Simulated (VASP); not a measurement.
# PrCoO3: a series over U, part 5 of 5

Wanted: how far the results for PrCoO3 hang on the Hubbard correction. The start is a cell from a database of measured crystal structures.

VASP 6.6.1, plane waves and PAW; the level of theory is named at each step.

So far. Step 7 (Series over U, start order AFM, U 5): The run ends at a pressure of -0.60 GPa. Step 9 (Series over U, start order AFM, U 6): Energy at zero smearing: -32.67014 eV.

**10. Series over U, start order fm, U 6 (run 2) (continued)**

Level of this step: PBEsol, DFT+U (Co d 6 eV, Pr f 6 eV), spin-polarised from a ferromagnetic start; plane waves and PAW (Pr, Co, O) (VASP).

OUTCAR, selected parts (step 10):

```text
atom =   1  type =  1  l = 3

 onsite density matrix

spin component  1

  0.4314 -0.0000  0.3243  0.0000  0.0000  0.0000  0.0000
 -0.0000  0.0039 -0.0000 -0.0000 -0.0000 -0.0000 -0.0000
  0.3243 -0.0000  0.2640  0.0000 -0.0000 -0.0000 -0.0000
  0.0000 -0.0000  0.0000  0.6826 -0.0000  0.0000  0.0000
  0.0000 -0.0000 -0.0000 -0.0000  0.2640  0.0000 -0.3243
  0.0000 -0.0000 -0.0000  0.0000  0.0000  0.0128  0.0000
  0.0000 -0.0000 -0.0000  0.0000 -0.3243  0.0000  0.4314

spin component  2

  0.0055 -0.0000 -0.0040  0.0000  0.0000  0.0000  0.0000
 -0.0000  0.0043 -0.0000 -0.0000  0.0000  0.0000 -0.0000
 -0.0040 -0.0000  0.0076 -0.0000 -0.0000 -0.0000  0.0000
  0.0000 -0.0000 -0.0000  0.0024  0.0000 -0.0000 -0.0000
  0.0000  0.0000 -0.0000  0.0000  0.0076  0.0000  0.0040
  0.0000  0.0000 -0.0000 -0.0000  0.0000  0.0107  0.0000
  0.0000 -0.0000  0.0000 -0.0000  0.0040  0.0000  0.0055

 occupancies and eigenvectors

  o =  0.0024  v =  0.0000  0.0000  0.0000  0.0000  0.0000  0.0000  0.0000  0.7906  0.0000  0.6124 -0.0000  0.0006  0.0000 -0.0008      0.0000  0.0000  0.0000  0.0000  0.0000  0.0000  0.0000  0.0000  0.0000  0.0000  0.0000  0.0000  0.0000  0.0000
  o =  0.0024  v =  0.0000  0.0000  0.0000  0.0000  0.0000  0.0000  0.0000  0.0008  0.0000  0.0006  0.0000 -0.6124  0.0000  0.7906      0.0000  0.0000  0.0000  0.0000  0.0000  0.0000  0.0000  0.0000  0.0000  0.0000  0.0000  0.0000  0.0000  0.0000
  o =  0.0024  v =  0.0000  0.0000  0.0000  0.0000  0.0000  0.0000  0.0000 -0.0000 -0.0000 -0.0000 -1.0000 -0.0000 -0.0000  0.0000      0.0000  0.0000  0.0000  0.0000  0.0000  0.0000  0.0000  0.0000  0.0000  0.0000  0.0000  0.0000  0.0000  0.0000
  o =  0.0039  v =  0.0000  1.0000  0.0000  0.0000 -0.0000  0.0000 -0.0000  0.0000  0.0000  0.0000  0.0000  0.0000  0.0000  0.0000      0.0000  0.0000  0.0000  0.0000  0.0000  0.0000  0.0000  0.0000  0.0000  0.0000  0.0000  0.0000  0.0000  0.0000
  o =  0.0043  v =  0.0000  0.0000  0.0000  0.0000  0.0000  0.0000  0.0000  0.0000 -1.0000  0.0000  0.0000 -0.0000  0.0000  0.0000      0.0000  0.0000  0.0000  0.0000  0.0000  0.0000  0.0000  0.0000  0.0000  0.0000  0.0000  0.0000  0.0000  0.0000
  o =  0.0107  v =  0.0000  0.0000  0.0000  0.0000  0.0000  0.0000  0.0000  0.0000 -0.0000 -0.0000  0.0000  0.0000 -1.0000  0.0000      0.0000  0.0000  0.0000  0.0000  0.0000  0.0000  0.0000  0.0000  0.0000  0.0000  0.0000  0.0000  0.0000  0.0000
  o =  0.0107  v =  0.0000  0.0000  0.0000  0.0000  0.0000  0.0000  0.0000 -0.0284 -0.0000  0.0366  0.0000  0.7897  0.0000  0.6117      0.0000  0.0000  0.0000  0.0000  0.0000  0.0000  0.0000  0.0000  0.0000  0.0000  0.0000  0.0000  0.0000  0.0000
[...]
o =  0.6126  v =  0.0000  0.0000  0.0000  0.0000  0.0000  0.0000 -1.0000 -0.0000  0.0016  0.0000      0.0000  0.0000  0.0000  0.0000  0.0000  0.0000  0.0000  0.0000  0.0000  0.0000
  o =  0.6126  v =  0.0000  0.0000  0.0000  0.0000  0.0000  0.0000  0.0016  0.0000  1.0000 -0.0000      0.0000  0.0000  0.0000  0.0000  0.0000  0.0000  0.0000  0.0000  0.0000  0.0000
  o =  0.6126  v =  0.0000  0.0000  0.0000  0.0000  0.0000  1.0000  0.0000  0.0000 -0.0000  0.0000      0.0000  0.0000  0.0000  0.0000  0.0000  0.0000  0.0000  0.0000  0.0000  0.0000
  o =  0.9741  v = -0.0000  0.0000  0.0000  0.0000  1.0000  0.0000  0.0000  0.0000  0.0000  0.0000      0.0000  0.0000  0.0000  0.0000  0.0000  0.0000  0.0000  0.0000  0.0000  0.0000
  o =  0.9741  v =  0.0000 -0.0000 -1.0000  0.0000  0.0000  0.0000  0.0000  0.0000  0.0000  0.0000      0.0000  0.0000  0.0000  0.0000  0.0000  0.0000  0.0000  0.0000  0.0000  0.0000
  o =  0.9932  v = -0.0000 -0.9999  0.0000  0.0144  0.0000  0.0000  0.0000  0.0000  0.0000  0.0000      0.0000  0.0000  0.0000  0.0000  0.0000  0.0000  0.0000  0.0000  0.0000  0.0000
  o =  0.9932  v = -0.0000  0.0144  0.0000  0.9999 -0.0000  0.0000  0.0000  0.0000  0.0000  0.0000      0.0000  0.0000  0.0000  0.0000  0.0000  0.0000  0.0000  0.0000  0.0000  0.0000
  o =  0.9932  v =  1.0000 -0.0000  0.0000  0.0000  0.0000  0.0000  0.0000  0.0000  0.0000  0.0000      0.0000  0.0000  0.0000  0.0000  0.0000  0.0000  0.0000  0.0000  0.0000  0.0000

 spin component 1
 k-point     1 :       0.0000    0.0000    0.0000
  band No.  band energies     occupation
    ...
     17       4.8501      1.00000
     18       4.8501      1.00000
     19       6.0499      1.00000
     20       6.0499      1.00000
     21       6.0499      1.00000
     22       7.6416      0.00025
     23       7.6417      0.00025
     24       7.6417      0.00025
     25       9.6661      0.00000
     26       9.6661      0.00000
    ...

 k-point     2 :       0.2000    0.0000    0.0000
  band No.  band energies     occupation
    ...
     18       4.9275      1.00000
     19       5.9437      1.00000
     20       5.9437      1.00000
     21       6.0674      1.00000
     22       7.4899      0.78984
     23       7.6098      0.00487
     24       7.6099      0.00486
     25      10.3841      0.00000
     26      10.4628      0.00000
     27      10.5081      0.00000
    ...

  Total        0.6012524      0.6012524      0.6012524      0.0000000      0.0000000      0.0000000
  in kB       17.8357772     17.8357772     17.8357772      0.0000000      0.0000000      0.0000000
  external PRESSURE =      17.8357772 kB  Pullay stress =       0.0000000 kB

  FREE ENERGIE OF THE ION-ELECTRON SYSTEM (eV)
  ---------------------------------------------------
  free  energy   TOTEN  =       -33.9537492042 eV

  energy  without entropy=      -33.9299290050  energy(sigma->0) =      -33.94183910

 magnetization (x)
# of ion       s       p       d       f       tot
--------------------------------------------------
    1       -0.015  -0.034   0.017   2.127   2.095
    2        0.018   0.022   2.540   0.000   2.580
    3        0.009   0.040   0.000   0.000   0.049
    4        0.009   0.040   0.000   0.000   0.049
    5        0.009   0.040   0.000   0.000   0.049
--------------------------------------------------
tot          0.029   0.108   2.557   2.127   4.821

[... 9 parts as in an earlier step ...]

[... 16 further parts left out ...]
[key lines of the parts left out:]
E-fermi :   7.5184
```

The electronic loop did not meet EDIFF within NELM cycles, so this run is left out of the comparison.

**11. Series over U, start order AFM, U 6 (run 2)**

This step: PBEsol, DFT+U (Co d 6 eV, Pr f 6 eV), spin-polarised from an antiferromagnetic start; plane waves and PAW (Pr, Co, O) (VASP 6.6.1).

INCAR

```
SYSTEM = PrCoO3
PREC = Accurate
ENCUT = 480
EDIFF = 1E-06
NELM = 150
ISMEAR = 0
SIGMA = 0.05
LREAL = .FALSE.
ALGO = Normal
GGA = PS
NBANDS = 30
ISPIN = 2
MAGMOM = 2 -2 0 0 0
LDAU = .TRUE.
LDAUTYPE = 1
LDAUL = 3 2 -1
LDAUU = 6 6 0
LDAUJ = 0.5 0.5 0
LDAUPRINT = 1
LASPH = .TRUE.
LMAXMIX = 6
AMIX = 0.2
BMIX = 1E-04
AMIX_MAG = 0.8
BMIX_MAG = 1E-04
LORBIT = 11
LWAVE = .FALSE.
LCHARG = .FALSE.
KPAR = 2
NEDOS = 1200
```

POSCAR

```
PrCoO3
1.0
    3.7800000000      0.0000000000      0.0000000000
    0.0000000000      3.7800000000      0.0000000000
    0.0000000000      0.0000000000      3.7800000000
Pr Co O
1 1 3
Direct
    0.0000000000      0.0000000000      0.0000000000
    0.5000000000      0.5000000000      0.5000000000
    0.5000000000      0.0000000000      0.5000000000
    0.0000000000      0.5000000000      0.5000000000
    0.5000000000      0.5000000000      0.0000000000
```

KPOINTS

```
Automatic mesh
0
Gamma
5 5 5
0 0 0
```

The projector-augmented-wave data sets are Pr, Co and O (PBE family, release 64).

Launch:

```sh
$ mpirun -np 2 vasp_std
```

Output:

```text
[... set-up lines as in an earlier step ...]
 entering main loop
       N       E                     dE             d eps       ncg     rms          rms(c)
DAV:   1     0.347824164923E+03    0.34782E+03   -0.17338E+04  1628   0.260E+03
DAV:   2     0.282097064309E+01   -0.34500E+03   -0.30473E+03  1854   0.451E+02
DAV:   3    -0.425381722356E+02   -0.45359E+02   -0.44409E+02  1920   0.200E+02
DAV:   4    -0.439784603098E+02   -0.14403E+01   -0.14354E+01  2096   0.269E+01
[...]
DAV:   8    -0.346262713492E+02    0.17064E+01   -0.24507E+00  1898   0.116E+01    0.444E+01
DAV:   9    -0.351333796718E+02   -0.50711E+00   -0.50148E+01  1902   0.343E+01    0.684E+01
DAV:  10    -0.336057187767E+02    0.15277E+01   -0.28966E+00  2124   0.305E+01    0.508E+01
[... 126 further cycles ...]
DAV: 137    -0.334038082209E+02    0.49121E-05   -0.25017E-04  1762   0.684E-02    0.849E-01
DAV: 138    -0.334037070218E+02    0.10120E-03   -0.28115E-05  1670   0.757E-02    0.767E-01
DAV: 139    -0.334035414038E+02    0.16562E-03   -0.49638E-05  1830   0.949E-02    0.619E-01
DAV: 140    -0.334034561933E+02    0.85210E-04   -0.24180E-04  1916   0.126E-01    0.620E-01
[...]
DAV: 144    -0.334032815145E+02   -0.23703E-04   -0.19354E-05  1496   0.401E-02    0.473E-02
DAV: 145    -0.334032907316E+02   -0.92170E-05   -0.46406E-06  1218   0.330E-02    0.133E-02
DAV: 146    -0.334032909579E+02   -0.22629E-06   -0.99220E-07   660   0.120E-02
   1 F= -.33403291E+02 E0= -.33390303E+02  d E =-.259751E-01  mag=    -0.9488
```

Wall time 2.9 min (2 MPI ranks of Intel Xeon Platinum 8488C (Sapphire Rapids), shared host); peak memory 0.37 GiB.

Parts of OUTCAR (step 11):

```text
  Total       -0.3542380     -0.3542380     -0.3542380     -0.0000000     -0.0000000     -0.0000000
  in kB      -10.5082480    -10.5082480    -10.5082480     -0.0000000     -0.0000000     -0.0000000
  external PRESSURE =     -10.5082480 kB  Pullay stress =       0.0000000 kB

  FREE ENERGIE OF THE ION-ELECTRON SYSTEM (eV)
  ---------------------------------------------------
  free  energy   TOTEN  =       -33.4032909579 eV

  energy  without entropy=      -33.3773158730  energy(sigma->0) =      -33.39030342

 magnetization (x)
# of ion       s       p       d       f       tot
--------------------------------------------------
    1       -0.016  -0.042   0.019   1.948   1.909
    2       -0.020  -0.027  -2.626   0.000  -2.672
    3       -0.011  -0.104   0.000   0.000  -0.115
    4       -0.011  -0.104   0.000   0.000  -0.115
    5       -0.011  -0.104   0.000   0.000  -0.115
--------------------------------------------------
tot         -0.069  -0.381  -2.607   1.948  -1.109

[... 3 parts as in an earlier step ...]

[... 1 further part left out ...]
[key lines of the parts left out:]
E-fermi :   7.6646
```

Spin moment in the PAW sphere by atom:

```csv
atom,spin moment in the PAW sphere (μB)
Pr1,1.91
Co2,-2.67
O3,-0.12
O4,-0.12
O5,-0.12
```

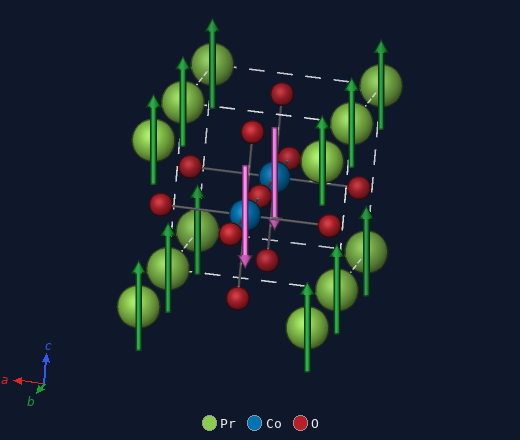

Spin moment in the PAW sphere as arrows, the longest 2.67 μB. Up and down stand for the sign. Arrows give size and sign along the axis of quantisation, drawn up and down the page. The two directions have two colours. 1×2×1 cells are drawn. Some periodic images of atoms are drawn too.

Energy at zero smearing: -33.39030 eV.

**12. Summary**

This step: DFT+U series, PBEsol; plane waves and PAW (VASP 6.6.1).

This step runs nothing: it gathers the runs above.

Energies at different U are not comparable. U series, by row:

| U (eV) | J (eV) | LDAUTYPE | start | energy (eV/atom) | mean moment (μB) | gap on the mesh (eV) | pressure (GPa) |
| --- | --- | --- | --- | --- | --- | --- | --- |
| 0 | 0 | - | fm | -8.096 | 1.369 | 0 | -9.751 |
| 0 | 0 | - | afm | -8.076 | 1.202 | 0 | -9.735 |
| 3 | 0 | 2 | fm | -7.238 | 0.487 | 0 | -10.83 |
| 5 | 0 | 2 | afm | -6.761 | 2.338 | 0 | -0.6023 |
| 6 | 0 | 2 | afm | -6.534 | 2.213 | 0 | -2.06 |
| 6 | 0.5 | 1 | afm | -6.678 | 2.291 | 0 | -1.051 |

**13. What came out**

- U = 0 eV, J = 0 eV, fm start: mean size of the moments 1.37 μB
- U = 0 eV, J = 0 eV, afm start: mean size of the moments 1.20 μB
- U = 3 eV, J = 0 eV, fm start: mean size of the moments 0.49 μB
- U = 5 eV, J = 0 eV, afm start: mean size of the moments 2.34 μB
- U = 6 eV, J = 0 eV, afm start: mean size of the moments 2.21 μB
- U = 6 eV, J = 0.5 eV, afm start: mean size of the moments 2.29 μB

For the ferromagnetic start without J, from U = 0 to 3 eV the mean moment goes from 1.37 to 0.49 μB, the cell stays metallic, and the pressure goes from -9.8 to -10.8 GPa. A jump between neighbouring rows can also mean that the runs ended in different spin or orbital states. U acts inside the PAW spheres, so the same number means something else in a code with other projectors.

**Mending the failed run**

The single point of PrCoO3 at PBEsol+U with LDAUU = 6 6 0 and MAGMOM = 2 2 0 0 0 didn't reach self-consistency in the 150 steps that NELM allowed. Late in its longest cycle it stood at:

```text
DAV: 148    -0.339496634156E+02    0.67346E-03   -0.25252E-04  2136   0.171E-01    0.170E+00
DAV: 149    -0.339516998930E+02   -0.20365E-02   -0.18418E-03  1782   0.463E-01    0.157E+00
DAV: 150    -0.339537492042E+02   -0.20493E-02   -0.20231E-03  1806   0.498E-01
```

VASP says so:

```text
 -----------------------------------------------------------------------------
|                                                                             |
|           W    W    AA    RRRRR   N    N  II  N    N   GGGG   !!!           |
|           W    W   A  A   R    R  NN   N  II  NN   N  G    G  !!!           |
|           W    W  A    A  R    R  N N  N  II  N N  N  G       !!!           |
|           W WW W  AAAAAA  RRRRR   N  N N  II  N  N N  G  GGG   !            |
|           WW  WW  A    A  R   R   N   NN  II  N   NN  G    G                |
|           W    W  A    A  R    R  N    N  II  N    N   GGGG   !!!           |
|                                                                             |
|     The electronic self-consistency was not achieved in the given           |
|     number of steps (NELM). The forces and other quantities evaluated       |
|     might not be reliable so examine the results carefully. If you find     |
|     spurious results, we suggest increasing NELM, if you were close to      |
|     convergence or switching to a different ALGO or adjusting the           |
|     density mixing parameters otherwise.                                    |
|                                                                             |
 -----------------------------------------------------------------------------
```

The first run and the new tries:

| run | outcome | wall time |
| --- | --- | --- |
| first run | not converged after 150 cycles | 3.4 min |
| the same settings | not converged after 150 cycles | 2.5 min |
| more electronic steps | converged after 156 cycles | 2.7 min |

The first run was on 2 MPI ranks of Intel Xeon Platinum 8488C (Sapphire Rapids), shared host. The new runs used another build of VASP 6.6.1, on 4 MPI ranks of AMD EPYC (Zen 3) in a virtual machine, shared host. The input that worked differs from the first in these lines:

```diff
-NELM = 150
+NELM = 400
-KPAR = 2
+KPAR = 4
```

KPAR shares the k points among the ranks. Started by `mpirun -np 4 vasp_std`, it ends with:

```text
DAV: 154    -0.343891206715E+02    0.17306E-05   -0.24127E-06   994   0.222E-02    0.257E-02
DAV: 155    -0.343891220722E+02   -0.14006E-05   -0.94821E-06  1084   0.498E-02    0.125E-02
DAV: 156    -0.343891223071E+02   -0.23490E-06   -0.40664E-06  1080   0.286E-02
   1 F= -.34389122E+02 E0= -.34379790E+02  d E =-.186655E-01  mag=     4.1283
```

Among its results: energy -34.3798 eV; no gap; pressure -3.33 GPa; moment of the cell 4.128 μB. The atoms that started with a large moment end with +1.77 and +2.23 μB. A cycle that is hard to converge can have several self-consistent states close together, and this doesn't show that it found the lowest.

[Lines on the potential files, build, host, timing and source positions are cut from VASP's logs without a mark.]

[Logs are printed without paths, hosts, clocks, repeated set-up lines and the standing remarks that a program may print on its own settings, such as how far it seeks lower states.]

[Hosts, paths, dates, database ids (printed as entryN), source tags and the programs' standing remarks are cut or masked in the printed files.]

[Runs that stopped without an error message from VASP are left out.]

[In band tables of VASP the shares of atoms and orbitals are scaled to a sum of 1 inside the atoms' spheres.]
